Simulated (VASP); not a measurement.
# Geometry relaxation of ZrC (part 3 of 3)

The same run, continued: ZrC (Fm-3m, 2 atoms in the cell); Kohn-Sham DFT of a periodic cell, LDA, VASP PAW LDA potentials, recommended, no spin polarisation (VASP 6.6.1); cutoff 350 eV, 8×8×8 k-mesh, Gaussian smearing of 0.1 eV. The structure derives from an entry of the Crystallography Open Database.

Geometry of the input (Å; fractional positions):
```
0.0000  2.3650  2.3650
2.3650  0.0000  2.3650
2.3650  2.3650  0.0000
Zr 0.5000  0.5000  0.5000
C  0.0000  0.0000  0.0000
```

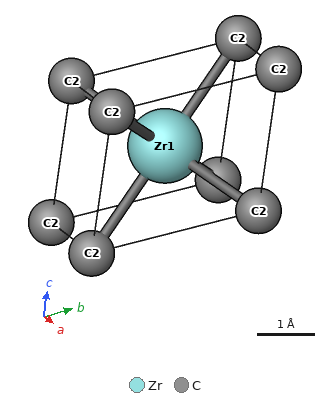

*The geometry at step 3, counting from 0 (ball-and-stick view of the cell of the calculation, seen slightly off an axis; atoms are numbered from 1 in the order of the input).*

### Parts of OUTCAR, continued
```
--------------------------------------- Ionic step        4  -------------------------------------------

 number of electron      16.0000001 magnetization

------------------------ aborting loop because EDIFF is reached ----------------------------------------

  FORCE on cell =-STRESS in cart. coord.  units (eV):
  Direction    XX          YY          ZZ          XY          YZ          ZX
  --------------------------------------------------------------------------------------
  Ewald    -434.36061  -434.36061  -434.36061    -0.00000     0.00000    -0.00000
  Hartree    62.98635    62.98635    62.98635     0.00000     0.00000     0.00000
  E(xc)     -65.05043   -65.05043   -65.05043     0.00000     0.00000     0.00000
  Local      72.28368    72.28368    72.28368     0.00001     0.00001     0.00001
  n-local    -7.52357   -14.05202    -6.84021    -6.90953     5.53828    -3.53851
  augment     4.11034     4.11034     4.11034    -0.00001    -0.00001    -0.00001
  Kinetic   285.04199   292.87545   282.41089    17.54478   -13.15648     9.04167
  Fock        0.00000     0.00000     0.00000     0.00000     0.00000     0.00000
  -------------------------------------------------------------------------------------
  Total       -0.0123771     -0.0123771     -0.0123771      0.0000000     -0.0000000      0.0000000
  in kB       -0.7985346     -0.7985346     -0.7985346      0.0000000     -0.0000000      0.0000000
  external PRESSURE =      -0.7985346 kB  Pullay stress =       0.0000000 kB

 VOLUME and BASIS-vectors are now :
 -----------------------------------------------------------------------------
  energy-cutoff  :      350.00
  volume of cell :       24.83
      direct lattice vectors                 reciprocal lattice vectors
     0.000000000  2.315624585  2.315624585    -0.215924465  0.215924465  0.215924465
     2.315624585 -0.000000000  2.315624585     0.215924465 -0.215924465  0.215924465
     2.315624585  2.315624585  0.000000000     0.215924465  0.215924465 -0.215924465

 POSITION                                       TOTAL-FORCE (eV/Angst)
 -----------------------------------------------------------------------------------
      2.31562      2.31562      2.31562         0.000000     -0.000000      0.000000
      2.31562     -0.00000      2.31562        -0.000000      0.000000     -0.000000
 -----------------------------------------------------------------------------------
    total drift:                                0.000000      0.000000      0.000000

  FREE ENERGIE OF THE ION-ELECTRON SYSTEM (eV)
  ---------------------------------------------------
  free  energy   TOTEN  =       -21.3105364015 eV

  energy  without entropy=      -21.3084254070  energy(sigma->0) =      -21.30948090

--------------------------------------- Ionic step        5  -------------------------------------------

 number of electron      16.0000001 magnetization

------------------------ aborting loop because EDIFF is reached ----------------------------------------

  FORCE on cell =-STRESS in cart. coord.  units (eV):
  Direction    XX          YY          ZZ          XY          YZ          ZX
  --------------------------------------------------------------------------------------
  Ewald    -434.54593  -434.54593  -434.54593     0.00000    -0.00000     0.00000
  Hartree    62.93126    62.93126    62.93126     0.00000     0.00000     0.00000
  E(xc)     -65.06070   -65.06070   -65.06070     0.00000     0.00000     0.00000
  Local      72.42656    72.42656    72.42656     0.00001     0.00001     0.00001
  n-local    -7.54213   -14.07466    -6.85499    -6.91523     5.54314    -3.54153
  augment     4.10504     4.10504     4.10504    -0.00001    -0.00001    -0.00001
  Kinetic   285.11903   292.96081   282.48540    17.56279   -13.17396     9.05282
  Fock        0.00000     0.00000     0.00000     0.00000     0.00000     0.00000
  -------------------------------------------------------------------------------------
  Total        0.0407406      0.0407406      0.0407406      0.0000000      0.0000000     -0.0000000
  in kB        2.6318365      2.6318365      2.6318365      0.0000000      0.0000000     -0.0000000
  external PRESSURE =       2.6318365 kB  Pullay stress =       0.0000000 kB

 VOLUME and BASIS-vectors are now :
 -----------------------------------------------------------------------------
  energy-cutoff  :      350.00
  volume of cell :       24.80
      direct lattice vectors                 reciprocal lattice vectors
     0.000000000  2.314637076  2.314637076    -0.216016586  0.216016586  0.216016586
     2.314637076 -0.000000000  2.314637076     0.216016586 -0.216016586  0.216016586
     2.314637076  2.314637076  0.000000000     0.216016586  0.216016586 -0.216016586

 POSITION                                       TOTAL-FORCE (eV/Angst)
 -----------------------------------------------------------------------------------
      2.31464      2.31464      2.31464        -0.000000      0.000000      0.000000
      0.00000      0.00000      0.00000         0.000000     -0.000000     -0.000000
 -----------------------------------------------------------------------------------
    total drift:                                0.000000      0.000000      0.000000

  FREE ENERGIE OF THE ION-ELECTRON SYSTEM (eV)
  ---------------------------------------------------
  free  energy   TOTEN  =       -21.3105189767 eV

  energy  without entropy=      -21.3084062910  energy(sigma->0) =      -21.30946263

--------------------------------------- Ionic step        6  -------------------------------------------

 number of electron      16.0000001 magnetization

------------------------ aborting loop because EDIFF is reached ----------------------------------------

  FORCE on cell =-STRESS in cart. coord.  units (eV):
  Direction    XX          YY          ZZ          XY          YZ          ZX
  --------------------------------------------------------------------------------------
  Ewald    -434.17398  -434.17398  -434.17398     0.00000     0.00000     0.00000
  Hartree    63.04267    63.04267    63.04267     0.00000     0.00000     0.00000
  E(xc)     -65.03964   -65.03964   -65.03964     0.00000     0.00000     0.00000
  Local      72.14055    72.14055    72.14055     0.00001     0.00001     0.00001
  n-local    -7.50627   -14.03129    -6.82639    -6.90463     5.53392    -3.53581
  augment     4.11712     4.11712     4.11712    -0.00001    -0.00001    -0.00001
  Kinetic   284.96259   292.78844   282.33385    17.52727   -13.13928     9.03068
  Fock        0.00000     0.00000     0.00000     0.00000     0.00000     0.00000
  -------------------------------------------------------------------------------------
  Total       -0.0654504     -0.0654504     -0.0654504      0.0000000     -0.0000000      0.0000000
  in kB       -4.2172446     -4.2172446     -4.2172446      0.0000000     -0.0000000      0.0000000
  external PRESSURE =      -4.2172446 kB  Pullay stress =       0.0000000 kB

 VOLUME and BASIS-vectors are now :
 -----------------------------------------------------------------------------
  energy-cutoff  :      350.00
  volume of cell :       24.87
      direct lattice vectors                 reciprocal lattice vectors
     0.000000000  2.316619976  2.316619976    -0.215831688  0.215831688  0.215831688
     2.316619976  0.000000000  2.316619976     0.215831688 -0.215831688  0.215831688
     2.316619976  2.316619976  0.000000000     0.215831688  0.215831688 -0.215831688

 POSITION                                       TOTAL-FORCE (eV/Angst)
 -----------------------------------------------------------------------------------
      2.31662      2.31662      2.31662        -0.000000     -0.000000     -0.000000
      2.31662      2.31662      4.63324         0.000000      0.000000      0.000000
 -----------------------------------------------------------------------------------
    total drift:                                0.000000      0.000000      0.000000

  FREE ENERGIE OF THE ION-ELECTRON SYSTEM (eV)
  ---------------------------------------------------
  free  energy   TOTEN  =       -21.3104861753 eV

  energy  without entropy=      -21.3083769558  energy(sigma->0) =      -21.30943157

--------------------------------------- Ionic step        7  -------------------------------------------

 number of electron      16.0000001 magnetization

 Free energy of the ion-electron system (eV)
  ---------------------------------------------------
  Ewald energy   TEWEN  =     -1303.21521423
  -Hartree energ DENC   =      -188.90700385
  -exchange      EXHF   =         0.00000000
  -V(xc)+E(xc)   XCENC  =        63.93473052
  PAW double counting   =      2494.61796097    -2479.80583159
  entropy T*S    EENTRO =        -0.00211142
  eigenvalues    EBANDS =      -124.47458147
  Solvation  Ediel_sol  =         0.00000000
  ext. energy  EPLUGINS =         0.00000000
  ---------------------------------------------------
  free energy    TOTEN  =       -21.31053841 eV

  energy without entropy =      -21.30842699  energy(sigma->0) =      -21.30948270

 E-fermi :   9.9314     XC(G=0): -12.5778     alpha+bet :-18.9044

 val. band max:        9.8948649227   @ k =   0.1250   0.1250   0.0000
 cond. band min:      10.1112349575   @ k =   0.5000   0.5000   0.0000
 fundamental gap:      0.2163700347
 Fermi energy:         9.9314219785

 k-point     1 :       0.0000    0.0000    0.0000
  band No.  band energies     occupation
      1     -37.6546      2.00000
      2     -15.4837      2.00000
      3     -15.4837      2.00000
      4     -15.4837      2.00000
      5      -1.3312      2.00000
      6      10.9316      0.00000
      7      10.9316      0.00000
      8      10.9316      0.00000
      9      11.0285      0.00000
     10      11.0285      0.00000
     11      11.0285      0.00000
     12      12.9051      0.00000

 k-point     2 :       0.1250    0.0000    0.0000
  band No.  band energies     occupation
      1     -37.6360      2.00000
      2     -15.6448      2.00000
      3     -15.4968      2.00000
      4     -15.4968      2.00000
      5      -0.9515      2.00000
      6       9.1803      2.00000
      7       9.5471      2.00000
      8       9.5471      2.00000
      9      11.5656      0.00000
     10      11.5656      0.00000
     11      12.0771      0.00000
     12      14.5366      0.00000

 k-point     3 :       0.2500    0.0000    0.0000
  band No.  band energies     occupation
      1     -37.5908      2.00000
      2     -16.0173      2.00000
      3     -15.5299      2.00000
      4     -15.5299      2.00000
      5       0.0343      2.00000
      6       7.1720      2.00000
      7       8.1127      2.00000
      8       8.1127      2.00000
      9      12.5944      0.00000
     10      12.5944      0.00000
     11      12.8522      0.00000
     12      17.0843      0.00000

 k-point     4 :       0.3750    0.0000    0.0000
  band No.  band energies     occupation
      1     -37.5450      2.00000
      2     -16.3673      2.00000
      3     -15.5625      2.00000
      4     -15.5625      2.00000
      5       1.2680      2.00000
      6       5.4165      2.00000
      7       7.1993      2.00000
      8       7.1993      2.00000
      9      13.9380      0.00000
     10      13.9380      0.00000
     11      14.0733      0.00000
     12      18.5609      0.00000

 k-point     5 :       0.5000    0.0000    0.0000
  band No.  band energies     occupation
      1     -37.5259      2.00000
      2     -16.5060      2.00000
      3     -15.5759      2.00000
      4     -15.5759      2.00000
      5       2.0347      2.00000
      6       4.4999      2.00000
      7       6.8883      2.00000
      8       6.8883      2.00000
      9      14.6812      0.00000
     10      14.6812      0.00000
     11      15.5589      0.00000
     12      16.7368      0.00000

 [... the levels of 18 k-points are left out ...]

 k-point    24 :      -0.3750    0.2500    0.1250
  band No.  band energies     occupation
      1     -37.5047      2.00000
      2     -16.3499      2.00000
      3     -15.8429      2.00000
      4     -15.6655      2.00000
      5       1.2262      2.00000
      6       5.5999      2.00000
      7       7.4158      2.00000
      8       7.4776      2.00000
      9      13.4718      0.00000
     10      13.9160      0.00000
     11      15.4941      0.00000
     12      18.5003      0.00000

 [... further k-points ...]

------------------------ aborting loop because EDIFF is reached ----------------------------------------

  FORCE on cell =-STRESS in cart. coord.  units (eV):
  Direction    XX          YY          ZZ          XY          YZ          ZX
  --------------------------------------------------------------------------------------
  Ewald    -434.40517  -434.40517  -434.40517    -0.00000    -0.00000    -0.00000
  Hartree    62.97360    62.97360    62.97360     0.00000     0.00000     0.00000
  E(xc)     -65.05249   -65.05249   -65.05249     0.00000     0.00000     0.00000
  Local      72.31858    72.31858    72.31858     0.00001     0.00001     0.00001
  n-local    -7.52892   -14.05832    -6.84462    -6.91108     5.53953    -3.53938
  augment     4.11010     4.11010     4.11010    -0.00001    -0.00001    -0.00001
  Kinetic   285.05917   292.89448   282.42747    17.54905   -13.16051     9.04429
  Fock        0.00000     0.00000     0.00000     0.00000     0.00000     0.00000
  -------------------------------------------------------------------------------------
  Total        0.0006193      0.0006193      0.0006193      0.0000000      0.0000000     -0.0000000
  in kB        0.0399684      0.0399684      0.0399684      0.0000000      0.0000000     -0.0000000
  external PRESSURE =       0.0399684 kB  Pullay stress =       0.0000000 kB

 VOLUME and BASIS-vectors are now :
 -----------------------------------------------------------------------------
  energy-cutoff  :      350.00
  volume of cell :       24.83
      direct lattice vectors                 reciprocal lattice vectors
     0.000000000  2.315387070  2.315387070    -0.215946615  0.215946615  0.215946615
     2.315387070  0.000000000  2.315387070     0.215946615 -0.215946615  0.215946615
     2.315387070  2.315387070  0.000000000     0.215946615  0.215946615 -0.215946615

 POSITION                                       TOTAL-FORCE (eV/Angst)
 -----------------------------------------------------------------------------------
      2.31539      2.31539      2.31539        -0.000000      0.000000      0.000000
      0.00000      0.00000      0.00000         0.000000     -0.000000     -0.000000
 -----------------------------------------------------------------------------------
    total drift:                                0.000000      0.000000      0.000000

  FREE ENERGIE OF THE ION-ELECTRON SYSTEM (eV)
  ---------------------------------------------------
  free  energy   TOTEN  =       -21.3105384122 eV

  energy  without entropy=      -21.3084269928  energy(sigma->0) =      -21.30948270

 reached required accuracy - stopping structural energy minimisation
```

### CONTCAR
```
ZrC
   1.00000000000000
     0.0000000000000000    2.3153870704928958    2.3153870704928958
     2.3153870704928958    0.0000000000000000    2.3153870704928958
     2.3153870704928958    2.3153870704928958    0.0000000000000000
  Zr              C
     1     1
Direct
     0.5000000000000000    0.5000000000000000    0.5000000000000000
     0.0000000000000000    0.0000000000000000    0.0000000000000000

  0.00000000E+00  0.00000000E+00  0.00000000E+00
  0.00000000E+00  0.00000000E+00  0.00000000E+00
```

### Trajectory as extended XYZ (Å, eV, eV/Å), 7 frames, from step=0 to step=6
```
2
Lattice="0.0000 2.3650 2.3650 2.3650 0.0000 2.3650 2.3650 2.3650 0.0000" Properties=species:S:1:pos:R:3:forces:R:3 step=0 energy=-21.23073
Zr    2.3650    2.3650    2.3650    0.0000   0.0000   0.0000
C     0.0000    0.0000    0.0000    0.0000   0.0000   0.0000
2
Lattice="0.0000 2.2246 2.2246 2.2246 -0.0000 2.2246 2.2246 2.2246 0.0000" Properties=species:S:1:pos:R:3:forces:R:3 step=1 energy=-20.99288
Zr    2.2246    2.2246    2.2246    0.0000   0.0000   0.0000
C     2.2246    0.0000    2.2246    0.0000   0.0000   0.0000
2
Lattice="0.0000 2.3173 2.3173 2.3173 -0.0000 2.3173 2.3173 2.3173 0.0000" Properties=species:S:1:pos:R:3:forces:R:3 step=2 energy=-21.31041
Zr    2.3173    2.3173    2.3173    0.0000   0.0000   0.0000
C     0.0000    0.0000    0.0000    0.0000   0.0000   0.0000
2
Lattice="0.0000 2.3156 2.3156 2.3156 -0.0000 2.3156 2.3156 2.3156 0.0000" Properties=species:S:1:pos:R:3:forces:R:3 step=3 energy=-21.31054
Zr    2.3156    2.3156    2.3156    0.0000   0.0000   0.0000
C     2.3156    0.0000    2.3156    0.0000   0.0000   0.0000
2
Lattice="0.0000 2.3146 2.3146 2.3146 -0.0000 2.3146 2.3146 2.3146 0.0000" Properties=species:S:1:pos:R:3:forces:R:3 step=4 energy=-21.31052
Zr    2.3146    2.3146    2.3146    0.0000   0.0000   0.0000
C     0.0000    0.0000    0.0000    0.0000   0.0000   0.0000
2
Lattice="0.0000 2.3166 2.3166 2.3166 0.0000 2.3166 2.3166 2.3166 0.0000" Properties=species:S:1:pos:R:3:forces:R:3 step=5 energy=-21.31049
Zr    2.3166    2.3166    2.3166    0.0000   0.0000   0.0000
C     2.3166    2.3166    4.6332    0.0000   0.0000   0.0000
2
Lattice="0.0000 2.3154 2.3154 2.3154 0.0000 2.3154 2.3154 2.3154 0.0000" Properties=species:S:1:pos:R:3:forces:R:3 step=6 energy=-21.31054
Zr    2.3154    2.3154    2.3154    0.0000   0.0000   0.0000
C     0.0000    0.0000    0.0000    0.0000   0.0000   0.0000
```

### Summary

- outcome: converged
- space group (tolerance 0.01 Å): Fm-3m (225)
- electrons treated: 16
- free energy: −21.3105 eV
- Fermi energy: 9.931 eV
- gap on the k-point mesh: none (metallic)
- pressure: 0.00 GPa
- final volume: 24.83 Å³
- largest force (length of the vector) at the end: under 0.001 eV/Å
- final cell: a = 3.274 Å, b = 3.274 Å, c = 3.274 Å, α = 60.00°, β = 60.00°, γ = 60.00°
- wall time: 19 s
- peak memory: 0.13 GiB

The volume changed by more than 5 % on the plane waves of the start, so the result carries a basis error; a second relaxation from the end is advised.

Hardware used: one MPI rank of Intel Xeon 6975P-C (Granite Rapids). The host was shared with other jobs.

Refining the calculation:

A setting needs another look in the VASP run above. ENCUT = 350 eV lies below the default cutoff (ENMAX) of the C potential. An incomplete basis shows most in the stress, where it acts as a false pressure (Pulay stress), and so also in a relaxed cell. The usual choice for stresses is about 1.3 times the largest ENMAX.

So the calculation was run again with this line in the INCAR, and nothing else changed:

```
ENCUT = 520
```

|  | first run | second run |
| --- | --- | --- |
| relaxed volume per atom (Å³) | 12.41 | 12.53 |
| relaxed length of the first cell vector (Å) | 3.274 | 3.285 |

With the change the relaxed volume per atom grows by 0.12 Å³ (1.0 %). As far as this setting goes, the second run's values are the better ones. The other settings and the input cell are as before, and weren't tested.

Both runs used VASP 6.6.1, the later one in a build with local bug fixes that don't change this comparison. The second took 29 s on one core of an Intel Xeon 6975P-C, on a shared host.

Launch command:

```sh
cat potpaw_LDA.64/Zr_sv/POTCAR potpaw_LDA.64/C/POTCAR > POTCAR
mpirun -np 1 vasp_std > vasp.out
```
